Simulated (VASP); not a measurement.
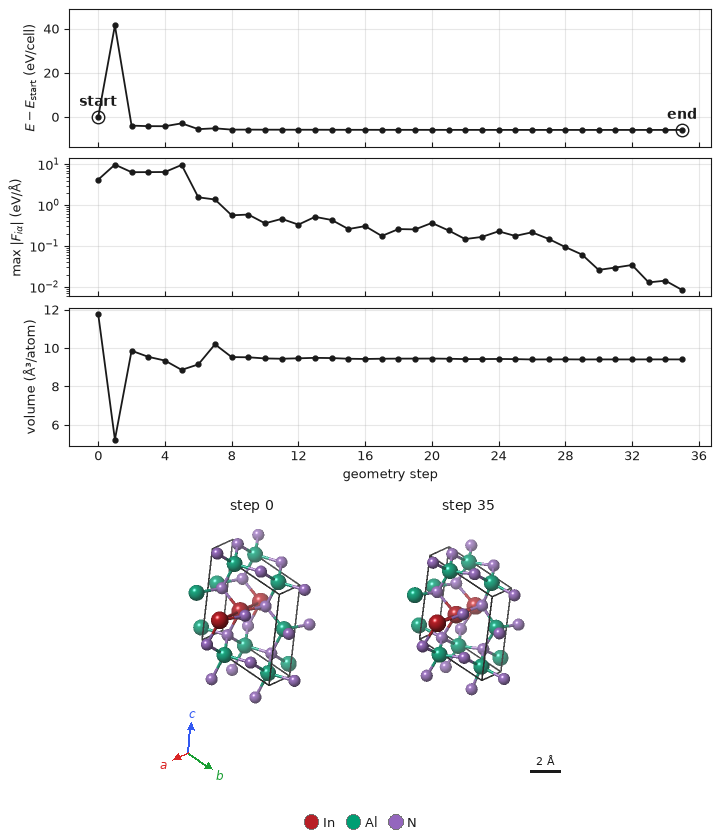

First and last geometry of a relaxation of crystalline Al3InN4 (a generated structure, set up in Cm), with the history of the run. The picture is a ball-and-stick view of the cell of the calculation, seen slightly off an axis.

The run lets cell and atoms move.

Theory: Kohn-Sham DFT of a periodic cell, PBEsol, VASP PAW PBE potentials, recommended in VASP.

Input
```
SYSTEM = Al3InN4
ALGO = Normal ; EDIFF = 1E-7
EDIFFG = -0.01 ; ENCUT = 200
GGA = PS ; IBRION = 2
ISIF = 3 ; ISMEAR = 0
KPAR = 2 ; LASPH = .True.
LCHARG = .False. ; LREAL = .False.
LWAVE = .False. ; NELM = 80
NSW = 60 ; PREC = Accurate
SIGMA = 0.02
```

Run as
```bash
cat potpaw_PBE.64/In_d/POTCAR potpaw_PBE.64/Al/POTCAR potpaw_PBE.64/N/POTCAR > POTCAR
mpirun -np 2 vasp_std > vasp.out
```

Did the run converge, and what did it change?

Answer. It converged. An N atom moves most relative to the cell: 0.28 Å roughly along [1 2 2]. By element the largest moves are N 0.28 Å, Al 0.18 Å, In 0.16 Å. Cell: a 3.236 → 3.007 Å (−7.1 %), b 5.605 → 5.174 Å (−7.7 %), c 6.116 → 5.629 Å (−8.0 %), α 117.3° → 115.8°, β 105.3° → 105.5°. Volume −20.0 %. Near-neighbour distances that change, for instance: In–In 3.236 → 3.007 Å, Al–N 1.979 → 1.762 Å, Al–N 1.979 → 1.796 Å, Al–N 1.967 → 1.808 Å. Among the angles between lasting bonds that change: N–Al–N 108.2° → 91.5°, N–In–N 108.2° → 120.7°, N–Al–N 108.2° → 120.3°. The space group stays Cm (No. 8). Over 35 geometry steps the energy falls by 5.869 eV per cell of the calculation. Largest force component: 4.2 eV/Å at the start, 0.0084 eV/Å at the end. The pressure goes from −66.79 to 0.03 GPa. At step 1 the optimiser overshot: the energy rose above the start, and later steps came back. The volume changes by over a tenth within one run on a fixed set of plane waves, so the end point should be relaxed again from the new cell.

Time and hardware: the PBEsol cell relaxation behind this (8 atoms in its input) took 24 min of wall time on 2 MPI ranks of Intel Xeon Platinum 8259CL (Skylake/Cascade Lake). The host was shared, so the time is rough.

Follow-up:

A setting needs another look in the VASP run above. ENCUT = 200 eV lies below the default cutoff (ENMAX) of the N potential. An incomplete basis shows most in the stress, where it acts as a false pressure (Pulay stress), and so also in a relaxed cell. The usual choice for stresses is about 1.3 times the largest ENMAX.

So the calculation was run again with this line in the INCAR, all else as before:

```
ENCUT = 520
```

|  | first run | second run |
| --- | --- | --- |
| relaxed volume per atom (Å³) | 9.41 | 11.63 |
| relaxed length of the first cell vector (Å) | 3.007 | 3.206 |
| relaxed length of the second cell vector (Å) | 5.174 | 5.574 |
| relaxed length of the third cell vector (Å) | 5.629 | 6.103 |
| gap on the k mesh (eV) | 2.83 | 2.21 |

With the change the relaxed volume per atom grows by 2.22 Å³ (24 %) and the gap falls by 0.62 eV. As far as this setting goes, the second run's values are the better ones. The other settings and the input cell are as before, and weren't tested.

Both runs used VASP 6.6.1, the later one in a build with local bug fixes that don't change this comparison. The second took 66 min on one core of an Intel Xeon 6975P-C, on a shared host.
